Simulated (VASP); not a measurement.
**GW on Germanium**

Aim: the quasiparticle gap of Germanium, and what it costs to get it. The cell has space group Fd-3m. The start is a cell from a database of measured crystal structures.

Program: VASP 6.6.1. Level of theory: r2SCAN; plane waves and PAW (Ge_d_GW), in the first sound run; inputs show where later runs differ. Results are calculated unless marked as measured.

## (1) Set-up

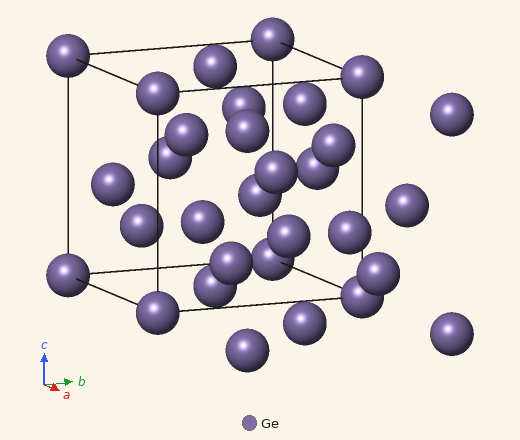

The cell as given, slightly off an axis (germanium purple). 2×1×1 cells are drawn. This picture shows the conventional cell, with its axes. Some periodic images of atoms are drawn too.

As a file:

```cif
data_structure
_symmetry_space_group_name_H-M 'P 1'
_symmetry_Int_Tables_number 1
_cell_length_a 4.0007
_cell_length_b 4.0007
_cell_length_c 4.0007
_cell_angle_alpha 60.000
_cell_angle_beta 60.000
_cell_angle_gamma 60.000
_cell_volume 45.28
loop_
_atom_site_label
_atom_site_type_symbol
_atom_site_fract_x
_atom_site_fract_y
_atom_site_fract_z
_atom_site_occupancy
Ge1 Ge 0.75000 0.75000 0.75000 1
Ge2 Ge 0.50000 0.50000 0.50000 1
```

## (2) Empty bands

The next step needs empty bands that the ground-state run didn't converge, so the Hamiltonian is diagonalised exactly for NBANDS bands, in a single step. LOPTICS writes the k-derivatives of the orbitals (WAVEDER), which give the long-wavelength limit of the screening.

Input file INCAR:

```
SYSTEM = Ge
PREC = Accurate
ENCUT = 400
ISMEAR = 0
SIGMA = 0.01
LREAL = .FALSE.
METAGGA = R2SCAN
LASPH = .TRUE.
NBANDS = 80
ALGO = Exact
NELM = 1
LWAVE = .TRUE.
LCHARG = .FALSE.
LOPTICS = .TRUE.
NEDOS = 1000
CSHIFT = 0.1
```

Input file POSCAR:

```
Ge
1.0
    0.0000000000      2.8289100000      2.8289100000
    2.8289100000      0.0000000000      2.8289100000
    2.8289100000      2.8289100000      0.0000000000
Ge
2
Direct
    0.7500000000      0.7500000000      0.7500000000
    0.5000000000      0.5000000000      0.5000000000
```

Input file KPOINTS:

```
Automatic mesh
0
Gamma
4 4 4
0 0 0
```

PAW data sets: Ge_d_GW (PBE family, release 64).

Launch:

```console
$ mpirun -np 8 vasp_std
```

What it wrote:

```text
[banner, memory and clock lines left out]
running    8 mpi-ranks, on    1 nodes
 distrk:  each k-point on    8 cores,    1 groups
 distr:  one band on    1 cores,    8 groups

 POSCAR found type information on POSCAR Ge
 POSCAR found :  1 types and       2 ions
|                                                                             |
|           W    W    AA    RRRRR   N    N  II  N    N   GGGG   !!!           |
|           W    W   A  A   R    R  NN   N  II  NN   N  G    G  !!!           |
|           W    W  A    A  R    R  N N  N  II  N N  N  G       !!!           |
|           W WW W  AAAAAA  RRRRR   N  N N  II  N  N N  G  GGG   !            |
|           WW  WW  A    A  R   R   N   NN  II  N   NN  G    G                |
|           W    W  A    A  R    R  N    N  II  N    N   GGGG   !!!           |
|                                                                             |
|     For optimal performance we recommend to set                             |
|       NCORE = 2 up to number-of-cores-per-socket                            |
|     NCORE specifies how many cores store one orbital (NPAR=cpu/NCORE).      |
|     This setting can greatly improve the performance of VASP for DFT.       |
|     The default, NCORE=1 might be grossly inefficient on modern             |
|     multi-core architectures or massively parallel machines. Do your [...]  |
|     Unfortunately you need to use the default for GW and RPA                |
|     calculations (for HF NCORE is supported but not extensively tested      |
|     yet).                                                                   |
|                                                                             |

|                                                                             |
|               ----> ADVICE to this user running VASP <----                  |
|                                                                             |
|     You enforced a specific xc type in the INCAR file but a different       |
|     [... a line on the potential file left out ...]
|     I HOPE YOU KNOW WHAT YOU ARE DOING!                                     |
|                                                                             |

 LDA part: xc-table for (None), standard interpolation
 found WAVECAR, reading the header
  number of bands has changed, file:    20 present:    80
  trying to continue reading WAVECAR, but it might fail
 POSCAR, INCAR and KPOINTS ok, starting setup
 FFT: planning ... GRIDC
 FFT: planning ... GRID_SOFT
 FFT: planning ... GRID
 reading WAVECAR
 random initialization beyond band           20
 the WAVECAR file was read successfully
 initial charge from wavefunction
 entering main loop
       N       E                     dE             d eps       ncg     rms          rms(c)
DIA:   1    -0.275048919213E+02   -0.27505E+02    0.00000E+00     0   0.000E+00
   1 F= -.27504892E+02 E0= -.27504892E+02  d E =-.120355E-35
 writing wavefunctions
 optical routines
 imaginary and real dielectric function
 direction            1
 direction            2
 direction            3
```

The job ended after 8.8 s (8 MPI ranks of Intel Xeon Platinum 8375C at 2.90GHz (Ice Lake), shared host; peak memory 1.1 GiB; 64 s of CPU time).

The logs omit lines about the potential files and the build; timing stands in the text.

From OUTCAR (step 2):

```text
ion  position               nearest neighbor table
   1  0.750  0.750  0.750-   2 2.45   2 2.45   2 2.45   2 2.45
   2  0.500  0.500  0.500-   1 2.45   1 2.45   1 2.45   1 2.45

  LATTYP: Found a face centered cubic cell.
 ALAT       =     5.6578200000

 Subroutine GETGRP returns: Found 48 space group operations
 (whereof 24 operations were pure point group operations)

The static configuration has the point symmetry T_d .
 The point group associated with its full space group is O_h .

 Found      8 irreducible k-points:

   k-points           NKPTS =      8   k-points in BZ     NKDIM =      8   number of bands    NBANDS=     80

   dimension x,y,z NGX =    28 NGY =   28 NGZ =   28
   dimension x,y,z NGXF=    56 NGYF=   56 NGZF=   56

   ENCUT  =  400.0 eV  29.40 Ry    5.42 a.u.   6.52  6.52  6.52*2*pi/ulx,y,z

   NELECT =      28.0000    total number of electrons

 k-points in reciprocal lattice and weights: Automatic mesh
   0.00000000  0.00000000  0.00000000       0.016
   0.25000000  0.00000000  0.00000000       0.125
   0.50000000  0.00000000  0.00000000       0.062
   0.25000000  0.25000000  0.00000000       0.094
   0.50000000  0.25000000  0.00000000       0.375
  -0.25000000  0.25000000  0.00000000       0.188
   0.50000000  0.50000000  0.00000000       0.047
  -0.25000000  0.50000000  0.25000000       0.094

 average (electrostatic) potential at core
       1 -36.8525       2 -36.8525

 E-fermi :   2.8660

 k-point     1 :       0.0000    0.0000    0.0000
  band No.  band energies     occupation
    ...
     10     -22.4559      2.00000
     11     -10.5346      2.00000
     12       2.7795      2.00000
     13       2.7797      2.00000
     14       2.7798      2.00000
     15       3.2130      0.00000
     16       5.4851      0.00000
     17       5.4853      0.00000
     18       5.4853      0.00000
     19       9.8194      0.00000
    ...

 k-point     2 :       0.2500    0.0000    0.0000
  band No.  band energies     occupation
    ...
     10     -22.4380      2.00000
     11      -9.7548      2.00000
     12      -2.0611      2.00000
     13       1.8412      2.00000
     14       1.8414      2.00000
     15       3.7231      0.00000
     16       6.6379      0.00000
     17       6.6381      0.00000
     18       8.8758      0.00000
     19      11.3778      0.00000
    ...

 k-point     3 :       0.5000    0.0000    0.0000
  band No.  band energies     occupation
    ...
     10     -22.4321      2.00000
     11      -8.3373      2.00000
     12      -5.1019      2.00000
     13       1.2832      2.00000
     14       1.2834      2.00000
     15       3.2337      0.00000
     16       6.7762      0.00000
     17       6.7764      0.00000
     18      10.4044      0.00000
     19      13.9728      0.00000
    ...

  Total        0.0899969      0.0899969      0.0899969      0.0000000      0.0000000     -0.0000000
  in kB        3.1845704      3.1845704      3.1845704      0.0000000      0.0000000     -0.0000000
  external PRESSURE =       3.1845704 kB  Pullay stress =       0.0000000 kB

  energy-cutoff  :      400.00
  volume of cell :       45.28
      direct lattice vectors                 reciprocal lattice vectors
     0.000000000  2.828910000  2.828910000    -0.176746521  0.176746521  0.176746521
     2.828910000  0.000000000  2.828910000     0.176746521 -0.176746521  0.176746521
     2.828910000  2.828910000  0.000000000     0.176746521  0.176746521 -0.176746521

 POSITION                                       TOTAL-FORCE (eV/Angst)
 -----------------------------------------------------------------------------------
      4.24336      4.24336      4.24336         0.000000      0.000000      0.000000
      2.82891      2.82891      2.82891        -0.000000     -0.000000     -0.000000
 -----------------------------------------------------------------------------------
    total drift:                                0.000000      0.000000      0.000000

  FREE ENERGIE OF THE ION-ELECTRON SYSTEM (eV)
  ---------------------------------------------------
  free  energy   TOTEN  =       -27.5048919213 eV

  energy  without entropy=      -27.5048919213  energy(sigma->0) =      -27.50489192

 plasma frequency squared (from intraband transitions) (eV^2)
  --------------------------------------------------------------------------------------
       0.000      -0.000      -0.000
      -0.000       0.000       0.000
      -0.000       0.000       0.000

[... 3 further parts left out ...]
```

The PAW data sets were made with PBE, which is usual practice but a small mismatch for other functionals.

WAVECAR now holds 80 bands for 28 electrons. Its independent-particle dielectric tensor has xx, yy, zz = 291.7, 291.7, 291.7 on this mesh, which isn't tested for convergence in mesh or bands and lacks local fields. A value this large is set by the few k points at the smallest gap, and it enters the screening of any GW step.

## (3) G0W0, ENCUTGW 80, bands in the sums 80

This step: G0W0 on r2SCAN; plane waves and PAW (Ge_d_GW) (VASP 6.6.1).

G0W0 keeps orbitals and screening fixed and shifts each of the lowest NBANDSGW levels once.

Input file INCAR:

```
SYSTEM = Ge
PREC = Accurate
ENCUT = 400
ISMEAR = 0
SIGMA = 0.01
LREAL = .FALSE.
METAGGA = R2SCAN
LASPH = .TRUE.
NBANDS = 80
ALGO = EVGW0
NELMGW = 1
ENCUTGW = 80
NOMEGA = 64
PRECFOCK = Fast
NBANDSGW = 24
LWAVE = .FALSE.
LCHARG = .FALSE.
```

POSCAR is that of step 2.

KPOINTS is that of step 2.

Launch:

```console
$ mpirun -np 8 vasp_std
```

What it wrote:

```text
[banner, memory and clock lines left out]
running    8 mpi-ranks, on    1 nodes
 distrk:  each k-point on    8 cores,    1 groups
 distr:  one band on    1 cores,    8 groups

 POSCAR found type information on POSCAR Ge
 POSCAR found :  1 types and       2 ions
 [... a notice as in an earlier step ...]

 [... a notice as in an earlier step ...]

|                                                                             |
|           W    W    AA    RRRRR   N    N  II  N    N   GGGG   !!!           |
|           W    W   A  A   R    R  NN   N  II  NN   N  G    G  !!!           |
|           W    W  A    A  R    R  N N  N  II  N N  N  G       !!!           |
|           W WW W  AAAAAA  RRRRR   N  N N  II  N  N N  G  GGG   !            |
|           WW  WW  A    A  R   R   N   NN  II  N   NN  G    G                |
|           W    W  A    A  R    R  N    N  II  N    N   GGGG   !!!           |
|                                                                             |
|     The default for ENCUTGWSOFT is different in this version of VASP.       |
|     please manually set ENCUTGWSOFT =80 in the INCAR file.                  |
|                                                                             |

 LDA part: xc-table for (None), standard interpolation
 found WAVECAR, reading the header
 POSCAR, INCAR and KPOINTS ok, starting setup
 FFT: planning ... GRIDC
 FFT: planning ... GRID_SOFT
 FFT: planning ... GRID
 reading WAVECAR
 the WAVECAR file was read successfully
 initial charge from wavefunction
 available memory per node:     88.28 GB, setting MAXMEM to     90398

 The Fermi energy was updated, please check that it is located mid-gap
 values below the HOMO (VB) or above the LUMO (CB) will cause erroneous energies
 E-fermi :   2.9964

 calculate exact exchange contribution
 the WAVEDER file was read successfully
|                                                                             |
|           W    W    AA    RRRRR   N    N  II  N    N   GGGG   !!!           |
|           W    W   A  A   R    R  NN   N  II  NN   N  G    G  !!!           |
|           W    W  A    A  R    R  N N  N  II  N N  N  G       !!!           |
|           W WW W  AAAAAA  RRRRR   N  N N  II  N  N N  G  GGG   !            |
|           WW  WW  A    A  R   R   N   NN  II  N   NN  G    G                |
|           W    W  A    A  R    R  N    N  II  N    N   GGGG   !!!           |
|                                                                             |
|     Automatic setting of frequency mesh for GW failed. Frequency mesh       |
|     properly not suitable for determining QP energies. Consider             |
|     increasing number of kpoints.                                           |
|                                                                             |

energies w=
    0.000    0.000    0.288    0.000    0.576    0.000    0.862    0.000
    1.147    0.000    1.429    0.000    1.707    0.000    1.983    0.000
    2.255    0.000    2.524    0.000    2.788    0.000    3.049    0.000
[... 3 lines left out ...]
    6.228    0.000    6.473    0.000    6.720    0.000    6.970    0.000
    7.225    0.000    7.486    0.000    7.753    0.000    8.027    0.000
    8.310    0.000    8.603    0.000    8.907    0.000    9.224    0.000
    9.556    0.000    9.904    0.000   10.272    0.000   10.662    0.000
   11.078    0.000   11.522    0.000   12.000    0.000   12.518    0.000
   13.080    0.000   13.696    0.000   14.375    0.000   15.129    0.000
   15.971    0.000   16.922    0.000   18.005    0.000   19.250    0.000
   20.701    0.000   22.412    0.000   24.463    0.000   26.966    0.000
   30.088    0.000   34.091    0.000   39.402    0.000   46.779    0.000
   57.700    0.000   75.486    0.000  109.476    0.000  199.997    0.000
 responsefunction array rank=      80
 LDA part: xc-table for (None), standard interpolation

 min. memory requirement per mpi rank     71.8 MB, per node    574.2 MB

 allocating   8 responsefunctions rank=    80
 shmem allocating  64 responsefunctions rank=    80
 response function shared by NCSHMEM nodes    1
 Doing            8  frequencies on each core in blocks of           64
NQ=   1    0.0000    0.0000    0.0000,
|.........|.........|.........|.........|.........|.........|.........|.........
 performed        148000 updates of chi_q(r,r)
[... 26 lines left out ...]
|.........|.........|.........|.........|.........|.........|.........|.........
 performed       1985000 updates of chi_q(r,r)
 total number of BLAS operations         85.30 Gflops
 resolving degeneracies of screened two electron integrals

 calculate QP shifts <psi_nk| G(iteration)W_0 |psi_nk>: iteration 1
 entering main loop
```

Run time: 27 s. Hardware: 8 MPI ranks; peak memory 1.1 GiB; 3.5 min of CPU time.

From OUTCAR (step 3):

```text
 Found      8 irreducible k-points:

   k-points           NKPTS =      8   k-points in BZ     NKDIM =     64   number of bands    NBANDS=     80

   NELECT =      28.0000    total number of electrons

 E-fermi :   2.9964

 QP shifts <psi_nk| G(iteration)W_0 |psi_nk>: iteration 1
 for sc-GW calculations column KS-energies equals QP-energies in previous step
 and V_xc(KS)=  KS-energies - (<T + V_ion + V_H > + <T+V_H+V_ion>^1  + <V_x>^1)
 k-point   1 :       0.0000    0.0000    0.0000
  band No.  KS-energies  QP-energies   sigma(KS)   V_xc(KS)     V^pw_x(r,r')   Z            occupation Imag(sigma)
    ...
     11     -10.5346     -10.3762     -11.6303     -11.8631     -17.8911       0.6801       2.0000       0.9465
     12       2.7797       2.7250     -12.2399     -12.1702     -13.4010       0.7858       2.0000       0.0665
     13       2.7797       2.7250     -12.2399     -12.1702     -13.4010       0.7858       2.0000       0.0665
     14       2.7797       2.7250     -12.2399     -12.1702     -13.4010       0.7858       2.0000       0.0665
     15       3.2130       3.9212     -11.5829     -12.4944      -7.9690       0.7770       0.0000      -0.0624
     16       5.4852       5.7569     -10.2698     -10.6211      -6.3150       0.7735       0.0000      -0.0945
     17       5.4852       5.7569     -10.2698     -10.6211      -6.3150       0.7735       0.0000      -0.0945
     18       5.4852       5.7569     -10.2698     -10.6211      -6.3150       0.7735       0.0000      -0.0945
    ...

 k-point   2 :       0.2500    0.0000    0.0000
  band No.  KS-energies  QP-energies   sigma(KS)   V_xc(KS)     V^pw_x(r,r')   Z            occupation Imag(sigma)
    ...
     11      -9.7548      -9.6040     -11.7183     -11.9376     -17.6857       0.6876       2.0000       0.8829
     12      -2.0611      -2.0239     -11.8004     -11.8502     -14.3490       0.7460       2.0000       0.1731
     13       1.8413       1.7847     -11.9160     -11.8431     -13.2477       0.7767       2.0000       0.0726
     14       1.8413       1.7847     -11.9160     -11.8431     -13.2477       0.7767       2.0000       0.0726
     15       3.7231       4.1091     -10.4933     -10.9864      -6.8197       0.7826       0.0000      -0.0712
     16       6.6380       6.8726     -10.3758     -10.6808      -6.1454       0.7695       0.0000      -0.1202
     17       6.6380       6.8726     -10.3758     -10.6808      -6.1454       0.7695       0.0000      -0.1202
     18       8.8758       9.1111     -10.6057     -10.9134      -5.8477       0.7646       0.0000      -0.2040
    ...

 k-point   3 :       0.5000    0.0000    0.0000
  band No.  KS-energies  QP-energies   sigma(KS)   V_xc(KS)     V^pw_x(r,r')   Z            occupation Imag(sigma)
    ...
     11      -8.3373      -8.2002     -12.0573     -12.2518     -17.4569       0.7045       2.0000       0.7312
     12      -5.1019      -5.0772     -11.3482     -11.3824     -15.3254       0.7205       2.0000       0.4131
     13       1.2833       1.2155     -11.8626     -11.7746     -13.4308       0.7703       2.0000       0.0822
     14       1.2833       1.2155     -11.8626     -11.7746     -13.4308       0.7703       2.0000       0.0822
     15       3.2337       3.5873     -10.4313     -10.8813      -6.8673       0.7859       0.0000      -0.0687
     16       6.7763       6.9206      -9.9474     -10.1341      -5.6231       0.7728       0.0000      -0.1258
     17       6.7763       6.9206      -9.9474     -10.1341      -5.6231       0.7728       0.0000      -0.1258
     18      10.4044      10.0001      -7.6460      -7.1292      -2.4226       0.7823       0.0000      -0.2851
    ...

[... 8 parts as in an earlier step ...]

[... 5 further parts left out ...]
```

Numbers from this step:

| Quantity | Value |
| --- | --- |
| quasiparticle gap on the mesh | 0.8623 eV |
| smallest direct quasiparticle gap on the mesh | 1.196 eV |
| gap of the starting orbitals on the mesh | 0.4333 eV |

GW takes the gap from 0.433 to 0.862 eV. The band edges change places after GW: the least gap now runs from band 12 at Γ to band 15 at (0.5, 0, 0), while the states that bound the starting gap (band 12 at Γ, band 15 at Γ) lie 1.196 eV apart. Spin-orbit coupling is left out. The value holds for 80 bands, ENCUTGW = 80 eV and this mesh, and isn't shown to be converged in them. VASP warns that the automatic setting of its frequency mesh failed and advises more k points, so the value is in doubt.

## Does the coarse frequency grid matter?

The log of the run of step 3 holds a warning that should have been acted on:

```text
|     Automatic setting of frequency mesh for GW failed. Frequency mesh       |
|     properly not suitable for determining QP energies. Consider             |
|     increasing number of kpoints.                                           |
```

With NOMEGA = 64 and the range left to VASP, the grid reaches 200 eV, and near 10 eV its points lie 0.37 eV apart. Its first step, 0.29 eV, is too large beside a starting gap of 0.43 eV. The warning suggests more k points, but the grid itself can be refined on the same mesh. A coarse grid also brings a wide broadening, because the default CSHIFT goes as OMEGAMAX/NOMEGA, and that shifts the quasiparticle levels.

The rerun takes more frequencies, sets the end of the grid's dense part (OMEGAMAX), and fixes CSHIFT so that grid and broadening can be tested one at a time. After a fresh ground state and empty bands, the GW step runs with these changes:

```diff
-NOMEGA = 64
+NOMEGA = 384
+MAXMEM = 1400
+OMEGAMAX = 30
+CSHIFT = 0.2
```

MAXMEM only caps each rank's memory. Started by `mpirun -np 8 vasp_std`, it gives these band edges in OUTCAR:

```text
 k-point   1 :       0.0000    0.0000    0.0000
  band No.  KS-energies  QP-energies   sigma(KS)   V_xc(KS)     V^pw_x(r,r')   Z            occupation Imag(sigma)
    ...
     14       2.7797       2.7444     -12.2157     -12.1702     -13.4010       0.7775       2.0000       0.0247
    ...
 k-point   3 :       0.5000    0.0000    0.0000
  band No.  KS-energies  QP-energies   sigma(KS)   V_xc(KS)     V^pw_x(r,r')   Z            occupation Imag(sigma)
    ...
     15       3.2337       3.5812     -10.4352     -10.8813      -6.8673       0.7791       0.0000      -0.0400
```

All runs of the test:

| run | NOMEGA | OMEGAMAX (eV) | CSHIFT (eV) | spacing near 10 eV (eV) | grid warning | gap (eV) | wall time |
| --- | --- | --- | --- | --- | --- | --- | --- |
| first run | 64 | default | default | 0.37 | yes | 0.862 | 27 s |
| the same again | 64 | default | default | 0.37 | yes | 0.862 | 4.1 min |
| test | 192 | 30 | 0.4 | 0.16 | no | 0.857 | 3.9 min |
| test | 192 | 30 | 0.2 | 0.16 | no | 0.839 | 3.7 min |
| rerun | 384 | 30 | 0.2 | 0.15 | no | 0.837 | 4 min |

Doubling the grid from 192 to 384 points moves the gap by 2 meV, and the warning is gone. By the logs the larger grid is hardly any finer near 10 eV, so it doesn't test the spacing there. Halving the broadening from 0.4 to 0.2 eV moves it by 19 meV. Apart from that spacing, the frequency integration is now good to about 0.02 eV. Differences are taken before rounding. The first run was on 8 MPI ranks of Intel Xeon Platinum 8375C at 2.90GHz (Ice Lake), shared host. The new runs used another build of VASP 6.6.1, on 8 MPI ranks of AMD EPYC (Zen 4) in a virtual machine, shared host.

The gap goes from 0.862 to 0.837 eV. So the coarse grid happened to matter little here, which only the rerun could show. The reruns keep the bands, response cutoff and k mesh of the first, so they say nothing about convergence in those.

(Part 1 of 4 ends here.)

[Lines on the potential files, build, host, timing and source positions are cut from VASP's logs without a mark.]

[Logs are printed without paths, hosts, clocks, repeated set-up lines and the standing remarks that a program may print on its own settings, such as how far it seeks lower states.]

[Hosts, paths, dates, database ids (printed as entryN), source tags and the programs' standing remarks are cut or masked in the printed files.]

[Pressures printed for these runs are not shown converged in the cutoff: they can be off by several GPa and have the wrong sign.]
